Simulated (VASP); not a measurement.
## Geometry relaxation of ZnO (part 2 of 3)

The same run, continued: ZnO (P6₃mc, 4 atoms in the cell); Kohn-Sham DFT of a periodic cell, PBE, VASP PAW PBE potentials, recommended, no spin polarisation (VASP 6.6.1); cutoff 350 eV, 12×12×6 k-mesh, Gaussian smearing of 0.02 eV. The structure derives from an entry of the Crystallography Open Database.

Geometry of the input (Å; fractional positions):
```
3.2080  0.0000  -0.0000
-1.6040  2.7782  -0.0000
0.0000  -0.0000  5.1604
Zn 0.3333  0.6667  0.4996
Zn 0.6667  0.3333  0.9996
O  0.6667  0.3333  0.3794
O  0.3333  0.6667  0.8794
```

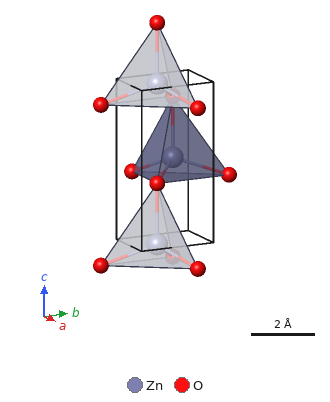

Fig. 1: The starting structure (polyhedral view of the cell of the calculation, seen slightly off an axis; polyhedra are completed across the faces of the cell).

Parts of OUTCAR, continued
```
  Cartesian coordinates                     Fractional coordinates (reciprocal lattice)
     0.025976496  0.014997537  0.000000000     0.083333333  0.000000000  0.000000000
     0.000000000  0.029995074  0.000000000     0.000000000  0.083333333  0.000000000
     0.000000000  0.000000000  0.032297124     0.000000000  0.000000000  0.166666667

  Length of vectors
     0.029995074  0.029995074  0.032297124

  Shift w.r.t. Gamma in fractional coordinates (k-lattice)
     0.000000000  0.000000000  0.000000000

 Subroutine IBZKPT returns following result:
 ===========================================

 Found     76 irreducible k-points:

 Following reciprocal coordinates:
            Coordinates               Weight
  0.000000  0.000000  0.000000      1.000000
  0.083333  0.000000  0.000000      6.000000
  0.166667  0.000000  0.000000      6.000000
  0.250000 -0.000000  0.000000      6.000000
  0.333333  0.000000  0.000000      6.000000
  0.416667  0.000000  0.000000      6.000000
  0.500000 -0.000000  0.000000      3.000000
  0.083333  0.083333  0.000000      6.000000
  0.166667  0.083333  0.000000     12.000000
  0.250000  0.083333  0.000000     12.000000
  0.333333  0.083333  0.000000     12.000000
  0.416667  0.083333  0.000000     12.000000
  0.166667  0.166667  0.000000      6.000000
  0.250000  0.166667  0.000000     12.000000
  0.333333  0.166667  0.000000     12.000000
  0.416667  0.166667  0.000000      6.000000
  0.250000  0.250000  0.000000      6.000000
  0.333333  0.250000  0.000000     12.000000
  0.333333  0.333333  0.000000      2.000000
  0.000000  0.000000  0.166667      2.000000
  0.083333  0.000000  0.166667     12.000000
  0.166667  0.000000  0.166667     12.000000
  0.250000 -0.000000  0.166667     12.000000
  0.333333  0.000000  0.166667     12.000000
 [... further k-points ...]
   k-points           NKPTS =     76   k-points in BZ     NKDIM =     76   number of bands    NBANDS=     22
   number of dos      NEDOS =    301   number of ions     NIONS =      4
   total plane-waves  NPLWV =  12800
   dimension x,y,z NGX =    20 NGY =   20 NGZ =   32
   dimension x,y,z NGXF=    40 NGYF=   40 NGZF=   64
   ions per type =               2   2
   NGX,Y,Z   is equivalent  to a cutoff of  10.36, 10.36, 10.31 a.u.
   NGXF,Y,Z  is equivalent  to a cutoff of  20.73, 20.73, 20.62 a.u.
 SYSTEM =  unknown system
   PREC   = accura    normal or accurate (medium, high low for compatibility)
   ISTART =      0    job   : 0-new  1-cont  2-samecut
   ICHARG =      2    charge: 1-file 2-atom 10-const
   ISPIN  =      1    spin polarized calculation?
   LNONCOLLINEAR =      F non collinear calculations
   LSORBIT =      F    spin-orbit coupling
   LASPH  =      T    aspherical Exc in radial PAW
   ENCUT  =  350.0 eV  25.72 Ry    5.07 a.u.   4.89  4.89  7.87*2*pi/ulx,y,z
   NELM   =     60;   NELMIN=  2; NELMDL= -5     # of ELM steps
   EDIFF  = 0.1E-06   stopping-criterion for ELM
   LREAL  =      F    real-space projection
   EDIFFG = -.2E-02   stopping-criterion for IOM
   NSW    =     80    number of steps for IOM
   IBRION =      2    ionic relax: 0-MD 1-quasi-New 2-CG
   NFREE  =      1    steps in history (QN), initial steepest desc. (CG)
   ISIF   =      3    stress and relaxation
   ISYM   =      2    0-nonsym 1-usesym 2-fastsym
   POTIM  = 0.5000    time-step for ionic-motion
   TEBEG  =    0.0;   TEEND  =   0.0 temperature during run
   PSTRESS=    0.0 pullay stress
   NELECT =      36.0000    total number of electrons
   NUPDOWN=      -1.0000    fix difference up-down
   EMIN   =  10.00;   EMAX   =-10.00  energy-range for DOS
   EFERMI =   0.00;   METHOD = LEGACY
   ISMEAR =     0;   SIGMA  =   0.02  broadening in eV -4-tet -1-fermi 0-gaus
   EFERMI_NEDOS =   21; number of points for ismear=-14 and -15
   IALGO  =     38    algorithm
   IMIX   =      4    mixing-type and parameters
     AMIX     =   0.40;   BMIX     =  1.00
     AMIX_MAG =   1.60;   BMIX_MAG =  1.00
  volume/ion in A,a.u.               =      11.50        77.59
  Fermi-wavevector in a.u.,A,eV,Ry     =   1.508731  2.851087 30.970507  2.276268
  Thomas-Fermi vector in A             =   2.619146
   LORBIT       =      0    0 simple, 1 ext, 2 COOP (PROOUT), +10 PAW based schemes
   GGA     = PE    functional components
   LHFCALC =     F    Hartree Fock is set to
   AEXX    =    0.0000 exact exchange contribution
   IVDW    =     0    specifies the selected vdW correction
   LEPSILON=     F    determine dielectric tensor
   LRPA    =     F    only Hartree local field effects (RPA)
 conjugate gradient relaxation of ions
 non-spin polarized calculation
 Gauss-broadening in eV      SIGMA  =   0.02
  energy-cutoff  :      350.00
  volume of cell :       45.99
 maximum number of plane-waves:       705
 NGX is ok and might be reduce to    20
   NGX =  9   NGY =  9   NGZ = 15

--------------------------------------- Ionic step        1  -------------------------------------------

 number of electron      35.9999958 magnetization

 Free energy of the ion-electron system (eV)
  ---------------------------------------------------
  ext. energy  EPLUGINS =         0.00000000
  ---------------------------------------------------
  free energy    TOTEN  =       -17.81991622 eV

  energy without entropy =      -17.81991622  energy(sigma->0) =      -17.81991622

------------------------ aborting loop because EDIFF is reached ----------------------------------------

  FORCE on cell =-STRESS in cart. coord.  units (eV):
  Direction    XX          YY          ZZ          XY          YZ          ZX
  --------------------------------------------------------------------------------------
  -------------------------------------------------------------------------------------
  Total       -0.5544785     -0.5544785     -0.4681211      0.0000000     -0.0000000      0.0000000
  in kB      -19.3153851    -19.3153850    -16.3071049      0.0000000     -0.0000000      0.0000000
  external PRESSURE =     -18.3126250 kB  Pullay stress =       0.0000000 kB

 VOLUME and BASIS-vectors are now :
 -----------------------------------------------------------------------------
  energy-cutoff  :      350.00
  volume of cell :       45.99
      direct lattice vectors                 reciprocal lattice vectors
     3.208028261  0.000000000  0.000000000     0.311717952  0.179970444  0.000000000
    -1.604014130  2.778233967  0.000000000     0.000000000  0.359940888  0.000000000
     0.000000000  0.000000000  5.160418196     0.000000000  0.000000000  0.193782744

 POSITION                                       TOTAL-FORCE (eV/Angst)
 -----------------------------------------------------------------------------------
     -0.00000      1.85216      2.57798         0.000000     -0.000000     -0.000733
      1.60401      0.92608      5.15819        -0.000000      0.000000     -0.000733
      1.60401      0.92608      1.95808        -0.000000     -0.000000      0.000733
     -0.00000      1.85216      4.53829         0.000000      0.000000      0.000733
 -----------------------------------------------------------------------------------
    total drift:                                0.000003     -0.000005      0.002816

  FREE ENERGIE OF THE ION-ELECTRON SYSTEM (eV)
  ---------------------------------------------------
  free  energy   TOTEN  =       -17.8199162190 eV

  energy  without entropy=      -17.8199162190  energy(sigma->0) =      -17.81991622

--------------------------------------- Ionic step        2  -------------------------------------------

 number of electron      35.9999965 magnetization

------------------------ aborting loop because EDIFF is reached ----------------------------------------

  FORCE on cell =-STRESS in cart. coord.  units (eV):
  Direction    XX          YY          ZZ          XY          YZ          ZX
  --------------------------------------------------------------------------------------
  -------------------------------------------------------------------------------------
  Total        0.7349079      0.7349079      0.7003502      0.0000000     -0.0000000      0.0000000
  in kB       26.0938756     26.0938756     24.8668609      0.0000000     -0.0000000      0.0000000
  external PRESSURE =      25.6848707 kB  Pullay stress =       0.0000000 kB

 VOLUME and BASIS-vectors are now :
 -----------------------------------------------------------------------------
  energy-cutoff  :      350.00
  volume of cell :       45.12
      direct lattice vectors                 reciprocal lattice vectors
     3.186574962  0.000000000  0.000000000     0.313816562  0.181182077  0.000000000
    -1.593287481  2.759654866  0.000000000    -0.000000000  0.362364154  0.000000000
     0.000000000 -0.000000000  5.131283246     0.000000000  0.000000000  0.194883025

 POSITION                                       TOTAL-FORCE (eV/Angst)
 -----------------------------------------------------------------------------------
     -0.00000      1.83977      2.56339        -0.000000     -0.000000      0.013369
      1.59329      0.91988      5.12903         0.000000     -0.000000      0.013369
      1.59329      0.91988      1.94706         0.000000      0.000000     -0.013369
     -0.00000      1.83977      4.51270        -0.000000      0.000000     -0.013369
 -----------------------------------------------------------------------------------
    total drift:                                0.000003     -0.000004      0.001875

  FREE ENERGIE OF THE ION-ELECTRON SYSTEM (eV)
  ---------------------------------------------------
  free  energy   TOTEN  =       -17.8180708267 eV

  energy  without entropy=      -17.8180708267  energy(sigma->0) =      -17.81807083

--------------------------------------- Ionic step        3  -------------------------------------------

 number of electron      35.9999959 magnetization

------------------------ aborting loop because EDIFF is reached ----------------------------------------

  FORCE on cell =-STRESS in cart. coord.  units (eV):
  Direction    XX          YY          ZZ          XY          YZ          ZX
  --------------------------------------------------------------------------------------
  -------------------------------------------------------------------------------------
  Total       -0.0156587     -0.0156587      0.0201294      0.0000000      0.0000000      0.0000000
  in kB       -0.5498861     -0.5498861      0.7068855      0.0000000      0.0000000      0.0000000
  external PRESSURE =      -0.1309622 kB  Pullay stress =       0.0000000 kB

 VOLUME and BASIS-vectors are now :
 -----------------------------------------------------------------------------
  energy-cutoff  :      350.00
  volume of cell :       45.62
      direct lattice vectors                 reciprocal lattice vectors
     3.198954579  0.000000000  0.000000000     0.312602125  0.180480921  0.000000000
    -1.599477290  2.770375928  0.000000000    -0.000000000  0.360961843  0.000000000
     0.000000000 -0.000000000  5.148095556     0.000000000  0.000000000  0.194246589

 POSITION                                       TOTAL-FORCE (eV/Angst)
 -----------------------------------------------------------------------------------
     -0.00000      1.84692      2.57181        -0.000000     -0.000000      0.004950
      1.59948      0.92346      5.14586        -0.000000      0.000000      0.004950
      1.59948      0.92346      1.95342        -0.000000      0.000000     -0.004950
     -0.00000      1.84692      4.52746         0.000000     -0.000000     -0.004950
 -----------------------------------------------------------------------------------
    total drift:                                0.000003     -0.000004      0.002471

  FREE ENERGIE OF THE ION-ELECTRON SYSTEM (eV)
  ---------------------------------------------------
  free  energy   TOTEN  =       -17.8220682724 eV

  energy  without entropy=      -17.8220682724  energy(sigma->0) =      -17.82206827

[... ionic steps 4 to 8 ...]

--------------------------------------- Ionic step        9  -------------------------------------------

 number of electron      35.9999956 magnetization

------------------------ aborting loop because EDIFF is reached ----------------------------------------

  FORCE on cell =-STRESS in cart. coord.  units (eV):
  Direction    XX          YY          ZZ          XY          YZ          ZX
  --------------------------------------------------------------------------------------
  -------------------------------------------------------------------------------------
  Total       -0.0030659     -0.0030659     -0.0098768      0.0000000      0.0000000      0.0000000
  in kB       -0.1076557     -0.1076557     -0.3468162      0.0000000      0.0000000      0.0000000
  external PRESSURE =      -0.1873759 kB  Pullay stress =       0.0000000 kB

 VOLUME and BASIS-vectors are now :
 -----------------------------------------------------------------------------
  energy-cutoff  :      350.00
  volume of cell :       45.63
      direct lattice vectors                 reciprocal lattice vectors
     3.197412338  0.000000000  0.000000000     0.312752906  0.180567975 -0.000000000
    -1.598706169  2.769040309  0.000000000    -0.000000000  0.361135949 -0.000000000
     0.000000000  0.000000000  5.153442728     0.000000000 -0.000000000  0.194045040

 POSITION                                       TOTAL-FORCE (eV/Angst)
 -----------------------------------------------------------------------------------
     -0.00000      1.84603      2.57592        -0.000000      0.000000      0.000921
      1.59871      0.92301      5.15264         0.000000     -0.000000      0.000921
      1.59871      0.92301      1.95400        -0.000000      0.000000     -0.000921
     -0.00000      1.84603      4.53073         0.000000     -0.000000     -0.000921
 -----------------------------------------------------------------------------------
    total drift:                                0.000003     -0.000004      0.003755
```

(Continued in part 3 of 3.)

The PBE cell relaxation behind this (4 atoms in its input) took 57 s on 4 MPI ranks of Intel Xeon Platinum 8375C (Ice Lake). The command was `mpirun -np 4 vasp_std > vasp.out`. The host was shared, so the time is rough.

A second look at the settings:

There is a fault in the input of the VASP run above. ENCUT = 350 eV lies below the default cutoff (ENMAX) of the O potential. An incomplete basis shows most in the stress, where it acts as a false pressure (Pulay stress), and so also in a relaxed cell. The usual choice for stresses is about 1.3 times the largest ENMAX.

So the calculation was run again with this line in the INCAR, all else as before:

```
ENCUT = 520
```

|  | first run | second run |
| --- | --- | --- |
| relaxed volume per atom (Å³) | 11.41 | 12.40 |
| relaxed length of the first cell vector (Å) | 3.197 | 3.286 |
| relaxed length of the third cell vector (Å) | 5.153 | 5.304 |
| gap on the k mesh (eV) | 0.83 | 0.72 |

With the change the relaxed volume per atom grows by 0.99 Å³ (8.7 %) and the gap falls by 0.11 eV. As far as this setting goes, the second run's values are the better ones. The other settings and the input cell are as before, and weren't tested.

Both runs used VASP 6.6.1, the later one in a build with local bug fixes that don't change this comparison. The second took 278 s on one core of an Intel Xeon Platinum 8375C, on a shared host.
